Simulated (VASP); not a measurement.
# Driving VASP from ASE on PbO (Litharge), part 2 of 3

Do ASE scripts that read PbO (Litharge) from different structure formats give one answer, and do several routes find one equilibrium volume? All runs use PBE. Left out of this account: 1 further run (fields: a reference on another mesh). The start is a cell from a database of measured crystal structures.

VASP 6.6.1; PBE; plane waves and PAW (Pb_d, O).

So far. Step 2 (Self-consistent run (PBE, through ASE)): The pressure is 4.90 GPa and the largest force 0.514 eV/Å, so the cell is not at a minimum at these settings. Step 3 (Total energy, forces and stress (PBE, through ASE)): The energy lies +0.04 meV an atom from the first script, on another mesh.

## 4. Relaxing cell and atoms (PBE, through ASE)

The start need not lie at this functional's minimum. ISIF = 3 frees volume, shape and positions, and EDIFFG sets the threshold on forces and stress at which the search stops.

The input, run.py:

```python
import numpy as np
from ase.calculators.vasp import Vasp
from ase.io import read

atoms = read('PbO.cif')

calc = Vasp(
    xc='pbe',
    pp='PBE',
    prec='Accurate',
    encut=520,
    ediff=1e-06,
    nelm=100,
    ismear=-1,
    sigma=0.05,
    lreal=False,
    algo='Normal',
    nbands=26,
    lorbit=11,
    lwave=False,
    lcharg=False,
    kpar=4,
    ibrion=2,
    nsw=60,
    isif=3,
    ediffg=-0.01,
    pp_version='64',
    setups={'Pb': '_d', 'O': ''},
    kpts=(6, 6, 5),
    gamma=True,
    txt='vasp.out',
)
atoms.calc = calc

print("energy (eV):", round(atoms.get_potential_energy(), 6))
print("Fermi level (eV):", round(calc.get_fermi_level(), 4))
print("forces (eV/A):")
print(np.round(atoms.get_forces(), 4))
print("stress (GPa, Voigt, tension positive):", np.round(atoms.get_stress() * 160.21766, 3))
print("cell (A, degrees):", np.round(atoms.cell.cellpar(), 4))
print("volume (A^3):", round(atoms.get_volume(), 4))
print("positions:")
print(np.round(atoms.get_scaled_positions(), 5))
```

The input, PbO.cif:

```cif
data_PbO
_cell_length_a 3.97768778
_cell_length_b 3.97768778
_cell_length_c 5.02590000
_cell_angle_alpha 90.00000000
_cell_angle_beta 90.00000000
_cell_angle_gamma 90.00000000
_space_group_name_H-M_alt 'P1'
_space_group_name_Hall 'P 1'
_space_group_IT_number 1
loop_
_space_group_symop_operation_xyz
'x,y,z'
loop_
_atom_site_label
_atom_site_type_symbol
_atom_site_symmetry_multiplicity
_atom_site_Wyckoff_symbol
_atom_site_fract_x
_atom_site_fract_y
_atom_site_fract_z
_atom_site_occupancy
Pb1 Pb 1 a 0.0000000000 0.5000000000 0.7655000000 1
Pb2 Pb 1 a 0.5000000000 0.0000000000 0.2345000000 1
O1 O 1 a 0.5000000000 0.5000000000 0.0000000000 1
O2 O 1 a 0.0000000000 0.0000000000 0.0000000000 1
```

PAW data sets: Pb_d and O (PBE family, release 64).

The run is started by

```console
$ export ASE_VASP_COMMAND="mpirun -np 4 vasp_std"
$ python run.py
```

The program printed:

```text
energy (eV): -21.500837
Fermi level (eV): 4.8603
forces (eV/A):
[[-0.     0.     0.009]
 [ 0.    -0.    -0.009]
 [ 0.     0.     0.   ]
 [ 0.    -0.     0.   ]]
stress (GPa, Voigt, tension positive): [-0.042 -0.042  0.025 -0.    -0.    -0.   ]
cell (A, degrees): [ 4.0582  4.0582  5.3941 90.     90.     90.    ]
volume (A^3): 88.8328
positions:
[[0.      0.5     0.77939]
 [0.5     0.      0.22061]
 [0.5     0.5     0.     ]
 [0.      0.      0.     ]]
```

The job ended after 92 s (4 MPI ranks of Intel Xeon Platinum 8559C (Emerald Rapids), shared host; peak memory 0.87 GiB; 6 min of CPU time).

ASE turned this into the INCAR:

```
ENCUT = 520.000000
SIGMA = 0.050000
EDIFF = 1.00e-06
EDIFFG = -1.00e-02
ALGO = Normal
GGA = PE
PREC = Accurate
IBRION = 2
ISIF = 3
ISMEAR = -1
KPAR = 4
LORBIT = 11
NBANDS = 26
NELM = 100
NSW = 60
LCHARG = .FALSE.
LWAVE = .FALSE.
LREAL = .FALSE.
```

ASE turned this into the KPOINTS:

```
KPOINTS created by Atomic Simulation Environment
0
Gamma
6 6 5
0 0 0
```

vasp.out:

```text
[... set-up lines as in an earlier step ...]
 entering main loop
       N       E                     dE             d eps       ncg     rms          rms(c)
[... 16 cycles as in an earlier step ...]
   1 F= -.21413214E+02 E0= -.21413214E+02  d E =-.214132E+02
 curvature:   0.00 expect dE= 0.000E+00 dE for cont linesearch  0.000E+00
 trial: gam= 0.00000 g(F)=  0.255E-01 g(S)=  0.216E+00 ort = 0.000E+00 (trialstep = 0.100E+01)
 search vector abs. value=  0.241E+00
 bond charge predicted
       N       E                     dE             d eps       ncg     rms          rms(c)
DAV:   1    -0.244147326010E+02   -0.30015E+01   -0.11034E+02  1936   0.169E+02    0.108E+01
DAV:   2    -0.219115790732E+02    0.25032E+01   -0.12243E+01  1992   0.346E+01    0.352E+00
DAV:   3    -0.215029366533E+02    0.40864E+00   -0.16387E+00  2062   0.213E+01    0.167E+00
DAV:   4    -0.214281680462E+02    0.74769E-01   -0.46774E-01  1952   0.980E+00    0.377E-01
DAV:   5    -0.214290912857E+02   -0.92324E-03   -0.34092E-02  2234   0.166E+00    0.199E-01
DAV:   6    -0.214291353417E+02   -0.44056E-04   -0.38221E-03  1986   0.586E-01    0.484E-02
DAV:   7    -0.214291439473E+02   -0.86056E-05   -0.36160E-04  2002   0.153E-01    0.335E-02
DAV:   8    -0.214291503091E+02   -0.63617E-05   -0.11498E-04  2308   0.151E-01    0.635E-03
DAV:   9    -0.214291521816E+02   -0.18725E-05   -0.13543E-05  1754   0.309E-02    0.369E-03
DAV:  10    -0.214291553777E+02   -0.31961E-05   -0.38411E-06  1440   0.127E-02    0.201E-03
DAV:  11    -0.214291555703E+02   -0.19258E-06   -0.52899E-07   822   0.736E-03
   2 F= -.21429156E+02 E0= -.21429156E+02  d E =-.159413E-01
[... from here on, the cycles between the ionic steps are left out ...]
   3 F= -.21474462E+02 E0= -.21474462E+02  d E =-.612482E-01
   4 F= -.21481642E+02 E0= -.21481642E+02  d E =-.718000E-02
   5 F= -.21487531E+02 E0= -.21487531E+02  d E =-.130687E-01
   6 F= -.21490409E+02 E0= -.21490409E+02  d E =-.287815E-02
   7 F= -.21496398E+02 E0= -.21496398E+02  d E =-.886667E-02
   8 F= -.21495808E+02 E0= -.21495808E+02  d E =-.827734E-02
   9 F= -.21498142E+02 E0= -.21498142E+02  d E =-.106109E-01
  10 F= -.21499439E+02 E0= -.21499439E+02  d E =-.129672E-02
  11 F= -.21500744E+02 E0= -.21500744E+02  d E =-.260156E-02
  12 F= -.21500747E+02 E0= -.21500747E+02  d E =-.260491E-02
  13 F= -.21500746E+02 E0= -.21500746E+02  d E =-.260365E-02
  14 F= -.21500747E+02 E0= -.21500747E+02  d E =-.260485E-02
  15 F= -.21500777E+02 E0= -.21500777E+02  d E =-.297943E-04
 ZBRENT: can't locate minimum, use default step
 trial-energy change:   -0.000030  1 .order   -0.000032   -0.000035   -0.000029
 step:   1.0566(harm=  1.5332)  dis= 0.00060  next Energy=   -21.500848 (dE=-0.101E-03)
 bond charge predicted
       N       E                     dE             d eps       ncg     rms          rms(c)
DAV:   1    -0.215010876916E+02   -0.31061E-03   -0.17733E-02  1912   0.136E+00    0.984E-02
DAV:   2    -0.215009164032E+02    0.17129E-03   -0.74757E-04  2256   0.338E-01    0.499E-02
DAV:   3    -0.215008442735E+02    0.72130E-04   -0.15923E-04  2222   0.222E-01    0.170E-02
DAV:   4    -0.215008391711E+02    0.51024E-05   -0.38315E-05  2098   0.548E-02    0.579E-03
DAV:   5    -0.215008375575E+02    0.16135E-05   -0.46565E-06  1656   0.302E-02    0.193E-03
DAV:   6    -0.215008373929E+02    0.16459E-06   -0.45736E-07   788   0.931E-03
  16 F= -.21500837E+02 E0= -.21500837E+02  d E =-.905334E-04
 curvature:  -0.73 expect dE=-0.168E-04 dE for cont linesearch -0.147E-04
 trial: gam=-0.23530 g(F)=  0.787E-05 g(S)=  0.153E-04 ort = 0.543E-04 (trialstep = 0.423E+00)
 search vector abs. value=  0.565E-05
 reached required accuracy - stopping structural energy minimisation
```

OUTCAR, selected parts (step 4):

```text
 Found     30 irreducible k-points:

   NELECT =      40.0000    total number of electrons

 E-fermi :   4.8603

 k-point     1 :       0.0000    0.0000    0.0000
  band No.  band energies     occupation
    ...
     16       0.1270      2.00000
     17       2.5531      2.00000
     18       2.5656      2.00000
     19       2.5656      2.00000
     20       4.0206      2.00000
     21       6.0336      0.00000
     22       8.8141      0.00000
     23       9.8492      0.00000
     24       9.8492      0.00000
     25      10.2027      0.00000
    ...

 k-point     2 :       0.1667    0.0000    0.0000
  band No.  band energies     occupation
    ...
     16       0.2804      2.00000
     17       2.0732      2.00000
     18       2.3897      2.00000
     19       2.5091      2.00000
     20       4.0049      2.00000
     21       6.7206      0.00000
     22       8.3303      0.00000
     23       9.3597      0.00000
     24       9.4431      0.00000
     25       9.9755      0.00000
    ...

  Total        0.0231028      0.0231028     -0.0140868      0.0000000      0.0000000      0.0000000
  in kB        0.4166787      0.4166787     -0.2540673      0.0000000      0.0000000      0.0000000
  external PRESSURE =       0.1930967 kB  Pullay stress =       0.0000000 kB

  energy-cutoff  :      520.00
  volume of cell :       88.83
      direct lattice vectors                 reciprocal lattice vectors
     4.058151333  0.000000000  0.000000000     0.246417622  0.000000000  0.000000000
     0.000000000  4.058151333  0.000000000     0.000000000  0.246417622 -0.000000000
     0.000000000  0.000000000  5.394071174     0.000000000 -0.000000000  0.185388729

 POSITION                                       TOTAL-FORCE (eV/Angst)
 -----------------------------------------------------------------------------------
      0.00000      2.02908      4.20409        -0.000000      0.000000      0.009030
      2.02908      0.00000      1.18998         0.000000     -0.000000     -0.009030
      2.02908      2.02908      0.00000         0.000000      0.000000      0.000000
      0.00000      4.05815      0.00000         0.000000     -0.000000      0.000000
 -----------------------------------------------------------------------------------
    total drift:                                0.000000      0.000000     -0.000000

  FREE ENERGIE OF THE ION-ELECTRON SYSTEM (eV)
  ---------------------------------------------------
  free  energy   TOTEN  =       -21.5008373929 eV

  energy  without entropy=      -21.5008373881  energy(sigma->0) =      -21.50083739

 reached required accuracy - stopping structural energy minimisation

 total charge
# of ion       s       p       d       tot
------------------------------------------
    1        1.383   0.596   9.870  11.849
    2        1.383   0.596   9.870  11.849
    3        1.582   3.375   0.000   4.957
    4        1.582   3.375   0.000   4.957
--------------------------------------------------
tot          5.930   7.943  19.740  33.613

[... 8 parts as in an earlier step ...]

[... 5 further parts left out ...]
```

The bonds form layers, held to each other by dispersion, which PBE lacks, so the spacing between them is unreliable. After so large a change of volume the plane waves of the start cell no longer fit, so the final stress carries a basis-set error. The run keeps the 16 symmetry operations of its start, so it cannot find a distortion of lower symmetry.

Relaxation path:

| step | energy less that of the first step (eV) | largest force (eV/Å) | pressure (GPa) | volume (Å³) |
| --- | --- | --- | --- | --- |
| 1 | 0.0000 | 0.5137 | 4.90 | 79.52 |
| 2 | -0.0159 | 0.9121 | -3.04 | 86.72 |
| 3 | -0.0612 | 0.2969 | 0.28 | 83.25 |
| 4 | -0.0684 | 0.2068 | 0.22 | 83.95 |
| 5 | -0.0743 | 0.0369 | 0.04 | 85.36 |
| 6 | -0.0772 | 0.0146 | 0.13 | 85.67 |
| 7 | -0.0832 | 0.0559 | 0.43 | 86.55 |
| 8 | -0.0826 | 0.2125 | 1.10 | 88.26 |
| 9 | -0.0849 | 0.1371 | 0.79 | 87.41 |
| 10 | -0.0862 | 0.0938 | 0.57 | 87.80 |
| 11 | -0.0875 | 0.0064 | 0.08 | 88.70 |
| 12 | -0.0875 | 0.0092 | 0.08 | 88.73 |
| 13 | -0.0875 | 0.0158 | 0.04 | 88.79 |
| 14 | -0.0875 | 0.0150 | 0.06 | 88.76 |
| 15 | -0.0876 | 0.0124 | 0.05 | 88.78 |
| 16 | -0.0876 | 0.0090 | 0.02 | 88.83 |

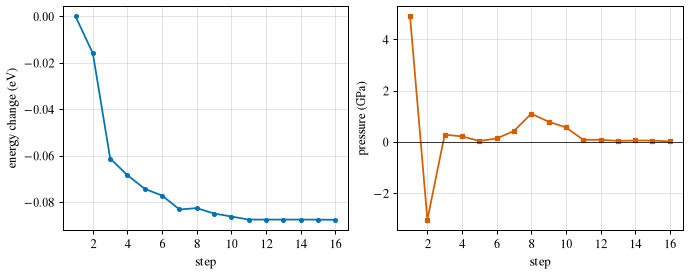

Energy and pressure along the relaxation.

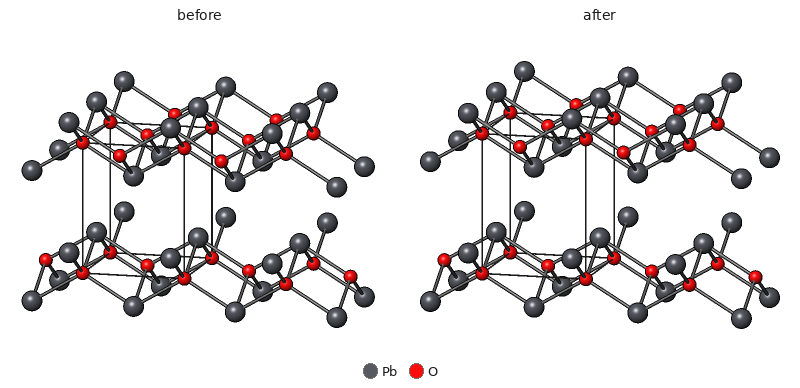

Before and after, at one scale.

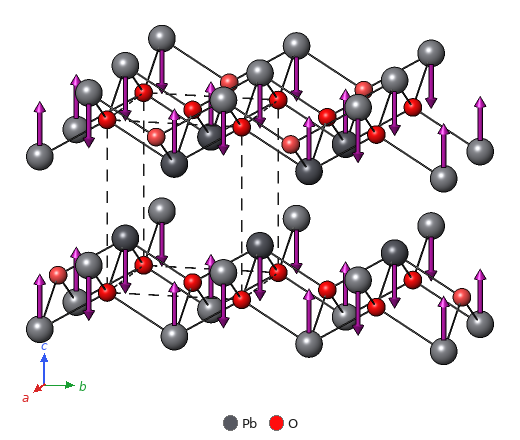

Displacements in the relaxation, exaggerated, measured against the changing cell; the longest in the cell stands for 0.07 Å. 1×2×1 cells are drawn. Some periodic images of atoms are drawn too.

| conventional cell, symmetrised | before | after | change |
| --- | --- | --- | --- |
| a (Å) | 3.978 | 4.058 | +2.0 % |
| b (Å) | 3.978 | 4.058 | +2.0 % |
| c (Å) | 5.026 | 5.394 | +7.3 % |
| volume (Å³/atom) | 19.88 | 22.21 | +11.7 % |

The atoms that moved most (Å, as changes of fractional coordinates times the final cell):

| atom | dx | dy | dz | length |
| --- | --- | --- | --- | --- |
| Pb1 | 0.000 | 0.000 | 0.075 | 0.075 |
| Pb2 | 0.000 | 0.000 | -0.075 | 0.075 |

Final coordinates:

```xyz
4
Lattice="4.0582 0.0000 0.0000 0.0000 4.0582 0.0000 0.0000 0.0000 5.3941" Properties=species:S:1:pos:R:3 pbc="T T T"
Pb    0.0000    2.0291    4.2041
Pb    2.0291    0.0000    1.1900
O     2.0291    2.0291    0.0000
O     0.0000    0.0000    0.0000
```

This step gave:

```yaml
irreducible_k_points: 30
free_energy_toten: -21.50 eV
fermi_energy: 4.860 eV
pressure: 0.01931 GPa
conduction_bottom_at_k: 0.5, 0.5, 0
scf_cycles_over_all_ionic_steps: 124
gap_on_the_k_mesh: 1.638 eV
least_direct_gap_on_the_k_mesh: 2.013 eV
```

It ends with a largest force of 0.009 eV/Å and a pressure of 0.02 GPa.

## 5. Energy against volume, from ASE (PBE)

An ASE loop scales the volume and fits the energies, which gives the bulk modulus from energies alone.

The input, run.py:

```python
import numpy as np
from ase.calculators.vasp import Vasp
from ase.io import read
from ase.eos import EquationOfState
from ase.units import GPa

atoms = read('structure.vasp')

calc = Vasp(
    xc='pbe',
    pp='PBE',
    prec='Accurate',
    encut=520,
    ediff=1e-06,
    nelm=100,
    ismear=-1,
    sigma=0.05,
    lreal=False,
    algo='Normal',
    nbands=26,
    lorbit=11,
    lwave=False,
    lcharg=False,
    kpar=4,
    isif=2,
    pp_version='64',
    setups={'Pb': '_d', 'O': ''},
    kpts=(6, 6, 5),
    gamma=True,
    txt='vasp.out',
)
atoms.calc = calc

cell, volumes, energies = atoms.get_cell(), [], []
for x in [0.94, 0.96, 0.98, 1.0, 1.02, 1.04, 1.06]:
    atoms.set_cell(cell * x ** (1 / 3), scale_atoms=True)
    volumes.append(atoms.get_volume())
    energies.append(atoms.get_potential_energy())
    print(f"{x:.2f}  V = {volumes[-1]:.4f} A^3  E = {energies[-1]:.6f} eV")
v0, e0, b0 = EquationOfState(volumes, energies, eos="birchmurnaghan").fit()
print(f"V0 = {v0:.4f} A^3  E0 = {e0:.6f} eV  B0 = {b0 / GPa:.2f} GPa")
```

The input, structure.vasp:

```
PbO
1.0
    3.9776877762      0.0000000000      0.0000000000
    0.0000000000      3.9776877762      0.0000000000
    0.0000000000      0.0000000000      5.0259000000
Pb O
2 2
Direct
    0.0000000000      0.5000000000      0.7655000000
    0.5000000000      0.0000000000      0.2345000000
    0.5000000000      0.5000000000      0.0000000000
    0.0000000000      0.0000000000      0.0000000000
```

The program printed:

```text
<dir> UserWarning: The minimum volume of your fit is not in your volumes.  You may not have a minimum in your dataset!
  warnings.warn(
0.94  V = 74.7486 A^3  E = -21.168981 eV
0.96  V = 76.3390 A^3  E = -21.272723 eV
0.98  V = 77.9294 A^3  E = -21.353359 eV
1.00  V = 79.5198 A^3  E = -21.413214 eV
1.02  V = 81.1102 A^3  E = -21.454250 eV
1.04  V = 82.7006 A^3  E = -21.478442 eV
1.06  V = 84.2910 A^3  E = -21.487453 eV
V0 = 84.5116 A^3  E0 = -21.487574 eV  B0 = 72.34 GPa
```

It took 77 s on 4 MPI ranks; peak memory 0.84 GiB; 4.8 min of CPU time.

The INCAR that ASE wrote:

```
ENCUT = 520.000000
SIGMA = 0.050000
EDIFF = 1.00e-06
ALGO = Normal
GGA = PE
PREC = Accurate
ISIF = 2
ISMEAR = -1
KPAR = 4
LORBIT = 11
NBANDS = 26
NELM = 100
LCHARG = .FALSE.
LWAVE = .FALSE.
LREAL = .FALSE.
```

ASE turned this into the KPOINTS:

```
KPOINTS created by Atomic Simulation Environment
0
Gamma
6 6 5
0 0 0
```

vasp.out (the last of its runs):

```text
[banner, memory and clock lines left out]
running    4 mpi-ranks, on    1 nodes
 distrk:  each k-point on    1 cores,    4 groups
 distr:  one band on    1 cores,    1 groups

 POSCAR found type information on POSCAR PbO
 POSCAR found :  2 types and       4 ions
 LDA part: xc-table for (Slater+PW92), standard interpolation
 POSCAR, INCAR and KPOINTS ok, starting setup
 FFT: planning ... GRIDC
 FFT: planning ... GRID_SOFT
 FFT: planning ... GRID
 WAVECAR not read
 WARNING: random wavefunctions but no delay for mixing, default for NELMDL
 entering main loop
       N       E                     dE             d eps       ncg     rms          rms(c)
DAV:   1     0.457640748340E+03    0.45764E+03   -0.19923E+04  1560   0.181E+03
DAV:   2     0.384775830593E+02   -0.41916E+03   -0.40685E+03  1606   0.464E+02
DAV:   3    -0.235357356659E+02   -0.62013E+02   -0.60571E+02  2064   0.190E+02
DAV:   4    -0.262244675075E+02   -0.26887E+01   -0.26786E+01  1884   0.417E+01
DAV:   5    -0.262933739600E+02   -0.68906E-01   -0.68853E-01  1880   0.710E+00    0.125E+01
DAV:   6    -0.217410669230E+02    0.45523E+01   -0.28380E+01  2338   0.417E+01    0.582E+00
DAV:   7    -0.215188648570E+02    0.22220E+00   -0.33542E+00  1980   0.137E+01    0.254E+00
DAV:   8    -0.214979187089E+02    0.20946E-01   -0.62412E-01  1728   0.532E+00    0.892E-01
DAV:   9    -0.214862232866E+02    0.11695E-01   -0.72264E-02  2572   0.218E+00    0.302E-01
DAV:  10    -0.214876748857E+02   -0.14516E-02   -0.14191E-02  1908   0.875E-01    0.990E-02
DAV:  11    -0.214875081191E+02    0.16677E-03   -0.29485E-03  2426   0.447E-01    0.713E-02
DAV:  12    -0.214874558578E+02    0.52261E-04   -0.48946E-04  2336   0.217E-01    0.201E-02
DAV:  13    -0.214874530198E+02    0.28380E-05   -0.62815E-05  1950   0.575E-02    0.535E-03
DAV:  14    -0.214874526053E+02    0.41446E-06   -0.46767E-06  1930   0.195E-02
   1 F= -.21487453E+02 E0= -.21487453E+02  d E =-.706761E-07
```

Parts of OUTCAR (step 5):

```text
   ENCUT  =  520.0 eV  38.22 Ry    6.18 a.u.   7.54  7.54  9.53*2*pi/ulx,y,z

   NELECT =      40.0000    total number of electrons

 E-fermi :   5.1503

 k-point     1 :       0.0000    0.0000    0.0000
  band No.  band energies     occupation
    ...
     16       0.5708      2.00000
     17       2.9975      2.00000
     18       3.0433      2.00000
     19       3.0433      2.00000
     20       4.4499      2.00000
     21       6.7067      0.00000
     22       9.8128      0.00000
     23      10.0235      0.00000
     24      10.0235      0.00000
     25      10.9114      0.00000
    ...

  Total        0.0432798      0.0432798      0.0131323      0.0000000      0.0000000      0.0000000
  in kB        0.8226487      0.8226487      0.2496149      0.0000000      0.0000000      0.0000000
  external PRESSURE =       0.6316374 kB  Pullay stress =       0.0000000 kB

 POSITION                                       TOTAL-FORCE (eV/Angst)
 -----------------------------------------------------------------------------------
      0.00000      2.02785      3.92278        -0.000000      0.000000      0.252985
      2.02785      0.00000      1.20169         0.000000      0.000000     -0.252985
      2.02785      2.02785      0.00000        -0.000000     -0.000000      0.000000
      0.00000      0.00000      0.00000        -0.000000      0.000000      0.000000
 -----------------------------------------------------------------------------------
    total drift:                                0.000000      0.000000     -0.000000

  FREE ENERGIE OF THE ION-ELECTRON SYSTEM (eV)
  ---------------------------------------------------
  free  energy   TOTEN  =       -21.4874526053 eV

  energy  without entropy=      -21.4874525347  energy(sigma->0) =      -21.48745257

[... 5 parts as in an earlier step ...]

[... 11 further parts left out ...]
```

The minimum lies outside the volumes of the loop, so the fit is an extrapolation and is not used; the loop should be centred on a relaxed cell.

## Correction: the volumes don't enclose the minimum

The output of the script in step 5 has a warning from the fit:

```text
UserWarning: The minimum volume of your fit is not in your volumes.  You may not have a minimum in your dataset!
```

The volumes run from 74.75 to 84.29 Å³, and the fitted minimum lies outside them, so V0 and B0 are extrapolated. The series was run again and carried on in the same steps to larger cells, 26 single points in all with the same INCAR and KPOINTS. As before, the given cell is only scaled. These are the seven round the lowest energy:

| volume (Å³) | energy (eV) |
| --- | --- |
| 79.5198 | -21.413214 |
| 81.1102 | -21.454250 |
| 82.7006 | -21.478443 |
| 84.2910 | -21.487453 |
| 85.8814 | -21.482766 |
| 87.4718 | -21.465736 |
| 89.0622 | -21.437481 |

A Birch-Murnaghan fit through them gives V0 = 84.52 Å³ and B0 = 72.2 GPa, where the first fit had 84.51 Å³ and 72.3 GPa. The inner five points alone give 84.52 Å³ and 72.2 GPa, which shows how firm the fit is. The first series took 77 s, and the extended one 11 min. The first run was on 4 MPI ranks of Intel Xeon Platinum 8559C (Emerald Rapids), shared host. The new runs used another build of VASP 6.6.1, on 4 MPI ranks of AMD EPYC (Zen 3) in a virtual machine, shared host.

(Continued in part 3 of 3.)

[Lines on the potential files, build, host, timing and source positions are cut from VASP's logs without a mark.]

[Logs are printed without paths, hosts, clocks, repeated set-up lines and the standing remarks that a program may print on its own settings, such as how far it seeks lower states.]

[Hosts, paths, dates, database ids (printed as entryN), source tags and the programs' standing remarks are cut or masked in the printed files.]

[In band tables of VASP the shares of atoms and orbitals are scaled to a sum of 1 inside the atoms' spheres.]
